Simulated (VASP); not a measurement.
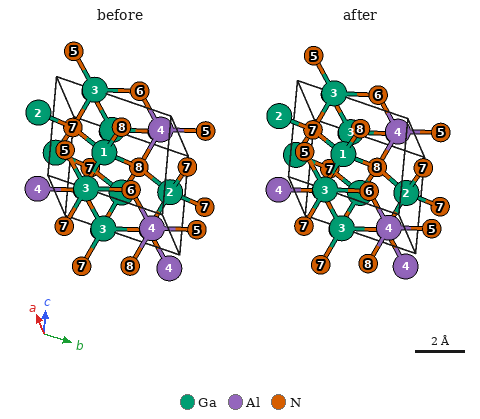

The structure of crystalline AlGa3N4 (a generated structure, set up in Cm) before (left) and after (right) a relaxation, at one scale.

The picture is a ball-and-stick view of the cell of the calculation, seen from a free direction.

The run lets cell and atoms move.

Method: Kohn-Sham DFT of a periodic cell, LDA, VASP PAW LDA potentials, recommended (VASP 6.6.1).

Input file:
```
SYSTEM = AlGa3N4
PREC     = Accurate       ! precision mode
ENCUT    = 300            ! plane-wave cutoff, eV
EDIFF    = 1E-6           ! SCF threshold, eV
ISMEAR   = 0              ! smearing method
SIGMA    = 0.02           ! smearing width, eV
LREAL    = .FALSE.        ! projectors in reciprocal space
LASPH    = .TRUE.         ! aspherical terms in the spheres
NELM     = 80             ! most SCF steps
ALGO     = Normal         ! electronic algorithm
ISIF     = 3              ! what is computed and relaxed
LWAVE    = .FALSE.        ! write WAVECAR
LCHARG   = .FALSE.        ! write CHGCAR
IBRION   = 2              ! ionic algorithm
NSW      = 60             ! ionic steps
EDIFFG   = -0.005         ! ionic threshold
KPAR     = 2
```

Command:
```bash
cat potpaw_LDA.64/Ga_d/POTCAR potpaw_LDA.64/Al/POTCAR potpaw_LDA.64/N/POTCAR > POTCAR
mpirun -np 2 vasp_std > vasp.out
```

**Summarise the run.**

After 20 geometry steps the energy has fallen by 97.1 meV per atom. Largest force component: 0.92 eV/Å at the start, 0.002 eV/Å at the end. Pressure: −25.44 GPa at the start and −0.04 GPa at the end. The largest move relative to the cell is that of N8, 0.051 Å along [1 1 2]. Largest moves by element: N 0.051 Å, Ga 0.025 Å, Al 0.001 Å. The drawn cell changes as follows: a 3.186 → 3.076 Å (−3.5 %), b 5.518 → 5.318 Å (−3.6 %), c 6.021 → 5.851 Å (−2.8 %), α 117.3° → 117.0°, β 105.3° → 105.2°; the volume changes by −9.3 %. Among the contacts that change: Al4–N8 1.949 → 1.848 Å, Al4–N5 1.937 → 1.844 Å, Al4–N6 1.937 → 1.849 Å, Ga1–N7 1.937 → 1.880 Å. Among the angles between lasting bonds that change: N6–Ga2–N8 108.2° → 111.8°, Ga2–N8–Al4 108.2° → 110.7°, N5–Ga1–N8 108.2° → 110.5°. The space group stays Cm (No. 8). At step 1 the optimiser overshot: the energy rose above the start, and the next steps came back. It ran on 2 threads of Intel(R) Xeon(R) Platinum 8259CL CPU @ 2.50GHz (Skylake/Cascade Lake), with other jobs on the host.

Time and hardware: the LDA cell relaxation behind this (8 atoms in its input) took 2.8 min (wall time) on 2 MPI ranks of Intel Xeon Platinum 8259CL (Skylake/Cascade Lake). The machine was shared, so the time is rough.

Follow-up:

There is a fault in the input of the VASP run above. ENCUT = 300 eV lies below the default cutoff (ENMAX) of the N potential. An incomplete basis shows most in the stress, where it acts as a false pressure (Pulay stress), and so also in a relaxed cell. The usual choice for stresses is about 1.3 times the largest ENMAX.

So the calculation was run again with this line in the INCAR, all else as before:

```
ENCUT = 520
```

|  | first run | second run |
| --- | --- | --- |
| relaxed volume per atom (Å³) | 10.18 | 10.90 |
| relaxed length of the first cell vector (Å) | 3.076 | 3.145 |
| relaxed length of the second cell vector (Å) | 5.318 | 5.432 |
| relaxed length of the third cell vector (Å) | 5.851 | 5.991 |
| gap on the k mesh (eV) | 3.03 | 2.61 |

With the change the relaxed volume per atom grows by 0.72 Å³ (7.1 %) and the gap falls by 0.42 eV. As far as this setting goes, the second run's values are the better ones. The other settings and the input cell are as before, and weren't tested. The table's cell vectors are those of the input file, which needn't be the axes named or drawn above.

Both runs used VASP 6.6.1, the later one in a build with local bug fixes that don't change this comparison. The second took 273 s on one core of an Intel Xeon 6975P-C, on a shared host.
